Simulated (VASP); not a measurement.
Geometry relaxation, with input and output: TiC (part 3 of 4)

Continued. System: TiC (2 atoms in the cell). Method: Kohn-Sham DFT of a periodic cell, LDA, VASP PAW LDA potentials, recommended, no spin polarisation (VASP 6.6.1); cutoff 350 eV, 8×8×8 k-mesh, Gaussian smearing of 0.1 eV. The structure derives from an entry of the Crystallography Open Database.

Geometry of the input (Å; fractional positions):
```
0.0000  2.1593  2.1593
2.1593  0.0000  2.1593
2.1593  2.1593  0.0000
Ti 0.0000  0.0000  0.0000
C  0.5000  0.5000  0.5000
```

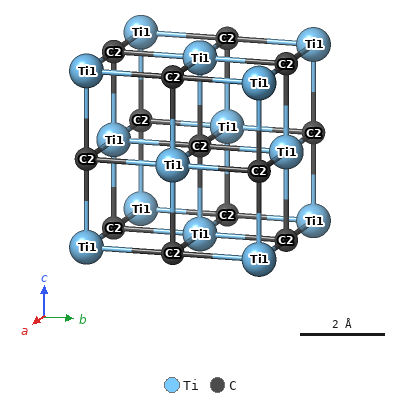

Figure 1. The starting structure (ball-and-stick view of the cell 4 times as large as that of the calculation, set on its symmetry axes, seen slightly off an axis; atoms are numbered from 1 in the order of the input).

Parts of OUTCAR, continued:
```
  FORCE on cell =-STRESS in cart. coord.  units (eV):
  Direction    XX          YY          ZZ          XY          YZ          ZX
  --------------------------------------------------------------------------------------
  Ewald    -473.40831  -473.40831  -473.40831    -0.00000     0.00000     0.00000
  Hartree   110.26710   110.26710   110.26710     0.00000     0.00000     0.00000
  E(xc)     -76.89313   -76.89313   -76.89313     0.00000     0.00000     0.00000
  Local      87.17391    87.17391    87.17391    -0.00000    -0.00000    -0.00000
  n-local   -27.66195   -37.36461   -24.94394    -8.63538     6.79516    -4.57284
  augment    60.40333    60.40333    60.40333     0.00001     0.00001     0.00001
  Kinetic   236.52669   245.13052   232.99420    17.10863   -12.04812     8.28671
  Fock        0.00000     0.00000     0.00000     0.00000     0.00000     0.00000
  -------------------------------------------------------------------------------------
  Total       -0.0387583     -0.0387583     -0.0387583      0.0000000      0.0000000     -0.0000000
  in kB       -3.2374071     -3.2374071     -3.2374071      0.0000000      0.0000000     -0.0000000
  external PRESSURE =      -3.2374071 kB  Pullay stress =       0.0000000 kB

 VOLUME and BASIS-vectors are now :
 -----------------------------------------------------------------------------
  energy-cutoff  :      350.00
  volume of cell :       19.18
      direct lattice vectors                 reciprocal lattice vectors
     0.000000000  2.124627058  2.124627058    -0.235335419  0.235335419  0.235335419
     2.124627058  0.000000000  2.124627058     0.235335419 -0.235335419  0.235335419
     2.124627058  2.124627058 -0.000000000     0.235335419  0.235335419 -0.235335419

 POSITION                                       TOTAL-FORCE (eV/Angst)
 -----------------------------------------------------------------------------------
      0.00000      0.00000      0.00000         0.000000     -0.000000     -0.000000
      2.12463      2.12463      2.12463        -0.000000      0.000000      0.000000
 -----------------------------------------------------------------------------------
    total drift:                                0.000000     -0.000000     -0.000000

  FREE ENERGIE OF THE ION-ELECTRON SYSTEM (eV)
  ---------------------------------------------------
  free  energy   TOTEN  =       -20.5562583421 eV

  energy  without entropy=      -20.5545696812  energy(sigma->0) =      -20.55541401

--------------------------------------- Ionic step        4  -------------------------------------------

 number of electron      15.9999996 magnetization

------------------------ aborting loop because EDIFF is reached ----------------------------------------

  FORCE on cell =-STRESS in cart. coord.  units (eV):
  Direction    XX          YY          ZZ          XY          YZ          ZX
  --------------------------------------------------------------------------------------
  Ewald    -473.56458  -473.56458  -473.56458    -0.00000    -0.00000     0.00000
  Hartree   110.22793   110.22793   110.22793     0.00000     0.00000     0.00000
  E(xc)     -76.89752   -76.89752   -76.89752     0.00000     0.00000     0.00000
  Local      87.32463    87.32463    87.32463    -0.00000    -0.00000    -0.00000
  n-local   -27.74959   -37.46177   -25.02587    -8.64288     6.80326    -4.57791
  augment    60.40734    60.40734    60.40734    -0.00003    -0.00003    -0.00003
  Kinetic   236.60138   245.21135   233.06672    17.12046   -12.05960     8.29346
  Fock        0.00000     0.00000     0.00000     0.00000     0.00000     0.00000
  -------------------------------------------------------------------------------------
  Total       -0.0133548     -0.0133548     -0.0133548     -0.0000000     -0.0000000      0.0000000
  in kB       -1.1166024     -1.1166024     -1.1166024     -0.0000000     -0.0000000      0.0000000
  external PRESSURE =      -1.1166024 kB  Pullay stress =       0.0000000 kB

 VOLUME and BASIS-vectors are now :
 -----------------------------------------------------------------------------
  energy-cutoff  :      350.00
  volume of cell :       19.16
      direct lattice vectors                 reciprocal lattice vectors
     0.000000000  2.123925963  2.123925963    -0.235413102  0.235413102  0.235413102
     2.123925963  0.000000000  2.123925963     0.235413102 -0.235413102  0.235413102
     2.123925963  2.123925963 -0.000000000     0.235413102  0.235413102 -0.235413102

 POSITION                                       TOTAL-FORCE (eV/Angst)
 -----------------------------------------------------------------------------------
      0.00000      0.00000      0.00000        -0.000000      0.000000      0.000000
      2.12393      2.12393      2.12393         0.000000     -0.000000     -0.000000
 -----------------------------------------------------------------------------------
    total drift:                                0.000000      0.000000      0.000000

  FREE ENERGIE OF THE ION-ELECTRON SYSTEM (eV)
  ---------------------------------------------------
  free  energy   TOTEN  =       -20.5562803145 eV

  energy  without entropy=      -20.5545956768  energy(sigma->0) =      -20.55543800

--------------------------------------- Ionic step        5  -------------------------------------------

 number of electron      15.9999996 magnetization

------------------------ aborting loop because EDIFF is reached ----------------------------------------

  FORCE on cell =-STRESS in cart. coord.  units (eV):
  Direction    XX          YY          ZZ          XY          YZ          ZX
  --------------------------------------------------------------------------------------
  Ewald    -473.72238  -473.72238  -473.72238     0.00000     0.00000    -0.00000
  Hartree   110.15860   110.15860   110.15860     0.00000     0.00000     0.00000
  E(xc)     -76.91009   -76.91009   -76.91009     0.00000     0.00000     0.00000
  Local      87.45622    87.45622    87.45622    -0.00000    -0.00000    -0.00000
  n-local   -27.71169   -37.42389   -24.98291    -8.64289     6.80337    -4.57761
  augment    60.37341    60.37341    60.37341     0.00001     0.00001     0.00001
  Kinetic   236.66004   245.27373   233.11968    17.13411   -12.07026     8.29975
  Fock        0.00000     0.00000     0.00000     0.00000     0.00000     0.00000
  -------------------------------------------------------------------------------------
  Total        0.0264646      0.0264646      0.0264646     -0.0000000      0.0000000     -0.0000000
  in kB        2.2149410      2.2149410      2.2149410     -0.0000000      0.0000000     -0.0000000
  external PRESSURE =       2.2149410 kB  Pullay stress =       0.0000000 kB

 VOLUME and BASIS-vectors are now :
 -----------------------------------------------------------------------------
  energy-cutoff  :      350.00
  volume of cell :       19.14
      direct lattice vectors                 reciprocal lattice vectors
     0.000000000  2.123218482  2.123218482    -0.235491545  0.235491545  0.235491545
     2.123218482  0.000000000  2.123218482     0.235491545 -0.235491545  0.235491545
     2.123218482  2.123218482 -0.000000000     0.235491545  0.235491545 -0.235491545

 POSITION                                       TOTAL-FORCE (eV/Angst)
 -----------------------------------------------------------------------------------
      0.00000      0.00000      0.00000        -0.000000      0.000000     -0.000000
      2.12322      2.12322      2.12322         0.000000     -0.000000      0.000000
 -----------------------------------------------------------------------------------
    total drift:                                0.000000     -0.000000     -0.000000

  FREE ENERGIE OF THE ION-ELECTRON SYSTEM (eV)
  ---------------------------------------------------
  free  energy   TOTEN  =       -20.5562639405 eV

  energy  without entropy=      -20.5545816435  energy(sigma->0) =      -20.55542279

--------------------------------------- Ionic step        6  -------------------------------------------

 number of electron      15.9999996 magnetization

------------------------ aborting loop because EDIFF is reached ----------------------------------------

  FORCE on cell =-STRESS in cart. coord.  units (eV):
  Direction    XX          YY          ZZ          XY          YZ          ZX
  --------------------------------------------------------------------------------------
  Ewald    -473.45610  -473.45610  -473.45610     0.00000    -0.00000     0.00000
  Hartree   110.25052   110.25052   110.25052     0.00000     0.00000     0.00000
  E(xc)     -76.89570   -76.89570   -76.89570     0.00000     0.00000     0.00000
  Local      87.21688    87.21688    87.21688    -0.00000    -0.00000    -0.00000
  n-local   -27.66951   -37.37439   -24.95021    -8.63550     6.79637    -4.57325
  augment    60.39875    60.39875    60.39875     0.00001     0.00001     0.00001
  Kinetic   236.54684   245.15288   233.01338    17.11149   -12.05142     8.28836
  Fock        0.00000     0.00000     0.00000     0.00000     0.00000     0.00000
  -------------------------------------------------------------------------------------
  Total       -0.0291082     -0.0291082     -0.0291082     -0.0000000     -0.0000000      0.0000000
  in kB       -2.4320897     -2.4320897     -2.4320897     -0.0000000     -0.0000000      0.0000000
  external PRESSURE =      -2.4320897 kB  Pullay stress =       0.0000000 kB

 VOLUME and BASIS-vectors are now :
 -----------------------------------------------------------------------------
  energy-cutoff  :      350.00
  volume of cell :       19.18
      direct lattice vectors                 reciprocal lattice vectors
    -0.000000000  2.124412636  2.124412636    -0.235359173  0.235359173  0.235359173
     2.124412636  0.000000000  2.124412636     0.235359173 -0.235359173  0.235359173
     2.124412636  2.124412636 -0.000000000     0.235359173  0.235359173 -0.235359173

 POSITION                                       TOTAL-FORCE (eV/Angst)
 -----------------------------------------------------------------------------------
      4.24883      2.12441      2.12441        -0.000000     -0.000000      0.000000
      2.12441      2.12441      2.12441         0.000000      0.000000     -0.000000
 -----------------------------------------------------------------------------------
    total drift:                                0.000000     -0.000000      0.000000

  FREE ENERGIE OF THE ION-ELECTRON SYSTEM (eV)
  ---------------------------------------------------
  free  energy   TOTEN  =       -20.5562686338 eV

  energy  without entropy=      -20.5545809683  energy(sigma->0) =      -20.55542480

--------------------------------------- Ionic step        7  -------------------------------------------

 number of electron      15.9999996 magnetization

------------------------ aborting loop because EDIFF is reached ----------------------------------------

  FORCE on cell =-STRESS in cart. coord.  units (eV):
  Direction    XX          YY          ZZ          XY          YZ          ZX
  --------------------------------------------------------------------------------------
  Ewald    -473.56687  -473.56687  -473.56687     0.00000    -0.00000    -0.00000
  Hartree   110.21768   110.21768   110.21768     0.00000     0.00000     0.00000
  E(xc)     -76.90069   -76.90069   -76.90069     0.00000     0.00000     0.00000
  Local      87.32025    87.32025    87.32025    -0.00000    -0.00000    -0.00000
  n-local   -27.70369   -37.41272   -24.98065    -8.63938     6.80032    -4.57579
  augment    60.39193    60.39193    60.39193    -0.00000    -0.00000    -0.00000
  Kinetic   236.59840   245.20796   233.06284    17.12069   -12.05959     8.29333
  Fock        0.00000     0.00000     0.00000     0.00000     0.00000     0.00000
  -------------------------------------------------------------------------------------
  Total       -0.0043052     -0.0043052     -0.0043052      0.0000000      0.0000000     -0.0000000
  in kB       -0.3599665     -0.3599665     -0.3599665      0.0000000      0.0000000     -0.0000000
  external PRESSURE =      -0.3599665 kB  Pullay stress =       0.0000000 kB

 VOLUME and BASIS-vectors are now :
 -----------------------------------------------------------------------------
  energy-cutoff  :      350.00
  volume of cell :       19.16
      direct lattice vectors                 reciprocal lattice vectors
     0.000000000  2.123915697  2.123915697    -0.235414240  0.235414240  0.235414240
     2.123915697  0.000000000  2.123915697     0.235414240 -0.235414240  0.235414240
     2.123915697  2.123915697 -0.000000000     0.235414240  0.235414240 -0.235414240

 POSITION                                       TOTAL-FORCE (eV/Angst)
 -----------------------------------------------------------------------------------
      0.00000      0.00000      0.00000        -0.000000     -0.000000      0.000000
      2.12392      2.12392      2.12392         0.000000      0.000000     -0.000000
 -----------------------------------------------------------------------------------
    total drift:                                0.000000     -0.000000      0.000000

  FREE ENERGIE OF THE ION-ELECTRON SYSTEM (eV)
  ---------------------------------------------------
  free  energy   TOTEN  =       -20.5562791274 eV

  energy  without entropy=      -20.5545939996  energy(sigma->0) =      -20.55543656

--------------------------------------- Ionic step        8  -------------------------------------------

 number of electron      15.9999996 magnetization

 Free energy of the ion-electron system (eV)
  ---------------------------------------------------
  Ewald energy   TEWEN  =     -1420.76555094
  -Hartree energ DENC   =      -330.61464229
  -exchange      EXHF   =         0.00000000
  -V(xc)+E(xc)   XCENC  =        76.02244543
  PAW double counting   =      2128.88047291    -2110.88604826
  entropy T*S    EENTRO =        -0.00168494
  eigenvalues    EBANDS =      -182.91942158
  Solvation  Ediel_sol  =         0.00000000
  ext. energy  EPLUGINS =         0.00000000
  ---------------------------------------------------
  free energy    TOTEN  =       -20.55627916 eV

  energy without entropy =      -20.55459422  energy(sigma->0) =      -20.55543669

 E-fermi :   9.9006     XC(G=0): -13.2818     alpha+bet :-19.7240

 val. band max:        9.7407665920   @ k =   0.3750   0.3750   0.0000
 cond. band min:       9.9061317350   @ k =   0.1250   0.1250   0.0000
 fundamental gap:      0.1653651430
 Fermi energy:         9.9005689539

 k-point     1 :       0.0000    0.0000    0.0000
  band No.  band energies     occupation
      1     -45.7453      2.00000
      2     -22.1311      2.00000
      3     -22.1311      2.00000
      4     -22.1311      2.00000
      5      -2.5054      2.00000
      6      10.6018      0.00000
      7      10.6018      0.00000
      8      10.6018      0.00000
      9      11.7204      0.00000
     10      11.7204      0.00000
     11      11.7204      0.00000
     12      11.7912      0.00000

 k-point     2 :       0.1250    0.0000    0.0000
  band No.  band energies     occupation
      1     -45.7305      2.00000
      2     -22.2285      2.00000
      3     -22.1399      2.00000
      4     -22.1399      2.00000
      5      -2.1292      2.00000
      6       9.2574      2.00000
      7       9.6277      1.99989
      8       9.6277      1.99989
      9      11.0710      0.00000
     10      11.0710      0.00000
     11      12.3320      0.00000
     12      13.9659      0.00000

 k-point     3 :       0.2500    0.0000    0.0000
  band No.  band energies     occupation
      1     -45.6942      2.00000
      2     -22.4579      2.00000
      3     -22.1612      2.00000
      4     -22.1612      2.00000
      5      -1.0988      2.00000
      6       7.1234      2.00000
      7       8.1368      2.00000
      8       8.1368      2.00000
      9      11.7854      0.00000
     10      11.7854      0.00000
     11      12.9809      0.00000
     12      16.1951      0.00000

 k-point     4 :       0.3750    0.0000    0.0000
  band No.  band energies     occupation
      1     -45.6576      2.00000
      2     -22.6800      2.00000
      3     -22.1821      2.00000
      4     -22.1821      2.00000
      5       0.3103      2.00000
      6       5.0620      2.00000
      7       7.1886      2.00000
      8       7.1886      2.00000
      9      12.6499      0.00000
     10      12.6499      0.00000
     11      13.7876      0.00000
     12      17.9774      0.00000

 k-point     5 :       0.5000    0.0000    0.0000
  band No.  band energies     occupation
      1     -45.6428      2.00000
      2     -22.7700      2.00000
      3     -22.1909      2.00000
      4     -22.1909      2.00000
      5       1.2879      2.00000
      6       3.8790      2.00000
      7       6.8631      2.00000
      8       6.8631      2.00000
      9      13.0613      0.00000
     10      13.0613      0.00000
     11      14.3748      0.00000
     12      18.5545      0.00000

 [... the levels of 18 k-points are left out ...]

 k-point    24 :      -0.3750    0.2500    0.1250
  band No.  band energies     occupation
      1     -45.6259      2.00000
      2     -22.6725      2.00000
      3     -22.3573      2.00000
      4     -22.2460      2.00000
      5       0.8600      2.00000
      6       4.9282      2.00000
      7       6.8337      2.00000
      8       7.3144      2.00000
      9      12.7310      0.00000
     10      12.8862      0.00000
     11      14.0300      0.00000
     12      16.9221      0.00000

 [... further k-points ...]

------------------------ aborting loop because EDIFF is reached ----------------------------------------

  FORCE on cell =-STRESS in cart. coord.  units (eV):
  Direction    XX          YY          ZZ          XY          YZ          ZX
  --------------------------------------------------------------------------------------
  Ewald    -473.58862  -473.58862  -473.58862     0.00000    -0.00000    -0.00000
  Hartree   110.20457   110.20457   110.20457     0.00000     0.00000     0.00000
  E(xc)     -76.90300   -76.90300   -76.90300     0.00000     0.00000     0.00000
  Local      87.33543    87.33543    87.33543    -0.00000    -0.00000    -0.00000
  n-local   -27.68725   -37.39540   -24.96336    -8.63895     6.79963    -4.57527
  augment    60.38585    60.38585    60.38585     0.00001     0.00001     0.00001
  Kinetic   236.60213   245.21180   233.06522    17.12272   -12.06073     8.29401
  Fock        0.00000     0.00000     0.00000     0.00000     0.00000     0.00000
  -------------------------------------------------------------------------------------
  Total       -0.0004377     -0.0004377     -0.0004377      0.0000000      0.0000000     -0.0000000
  in kB       -0.0365993     -0.0365993     -0.0365993      0.0000000      0.0000000     -0.0000000
  external PRESSURE =      -0.0365993 kB  Pullay stress =       0.0000000 kB

 VOLUME and BASIS-vectors are now :
 -----------------------------------------------------------------------------
  energy-cutoff  :      350.00
  volume of cell :       19.16
      direct lattice vectors                 reciprocal lattice vectors
     0.000000000  2.123818145  2.123818145    -0.235425053  0.235425053  0.235425053
     2.123818145  0.000000000  2.123818145     0.235425053 -0.235425053  0.235425053
     2.123818145  2.123818145 -0.000000000     0.235425053  0.235425053 -0.235425053

 POSITION                                       TOTAL-FORCE (eV/Angst)
 -----------------------------------------------------------------------------------
      0.00000      0.00000      0.00000        -0.000000     -0.000000      0.000000
      2.12382      2.12382      2.12382         0.000000      0.000000     -0.000000
 -----------------------------------------------------------------------------------
    total drift:                                0.000000     -0.000000     -0.000000

  FREE ENERGIE OF THE ION-ELECTRON SYSTEM (eV)
  ---------------------------------------------------
  free  energy   TOTEN  =       -20.5562791629 eV

  energy  without entropy=      -20.5545942248  energy(sigma->0) =      -20.55543669

 reached required accuracy - stopping structural energy minimisation
```

CONTCAR:
```
TiC
   1.00000000000000
     0.0000000000000000    2.1238181451458522    2.1238181451458522
     2.1238181451458522    0.0000000000000000    2.1238181451458522
     2.1238181451458522    2.1238181451458522   -0.0000000000000000
  Ti              C
     1     1
Direct
     0.0000000000000000    0.0000000000000000    0.0000000000000000
     0.5000000000000000    0.5000000000000000    0.5000000000000000

  0.00000000E+00  0.00000000E+00  0.00000000E+00
  0.00000000E+00  0.00000000E+00  0.00000000E+00
```

(Continued in part 4 of 4.)

Run time: the LDA cell relaxation behind this (2 atoms in its input) took 26 s on one MPI rank of Intel Xeon 6975P-C (Granite Rapids). Command: `mpirun -np 1 vasp_std > vasp.out`. The host was shared with other jobs, which can slow a run.

A second look at the settings:

There is a fault in the input of the VASP run above. ENCUT = 350 eV lies below the default cutoff (ENMAX) of the C potential. An incomplete basis shows most in the stress, where it acts as a false pressure (Pulay stress), and so also in a relaxed cell. The usual choice for stresses is about 1.3 times the largest ENMAX.

The run was repeated with this line in the INCAR, all else as before:

```
ENCUT = 520
```

|  | first run | second run |
| --- | --- | --- |
| relaxed volume per atom (Å³) | 9.58 | 9.69 |

With the change the relaxed volume per atom grows by 0.11 Å³ (1.1 %). As far as this setting goes, the second run's values are the better ones. The other settings and the input cell are as before, and weren't tested.

Both runs used VASP 6.6.1, the later one in a build with local bug fixes that don't change this comparison. The second took 32 s on one core of an Intel Xeon 6975P-C, on a shared host.
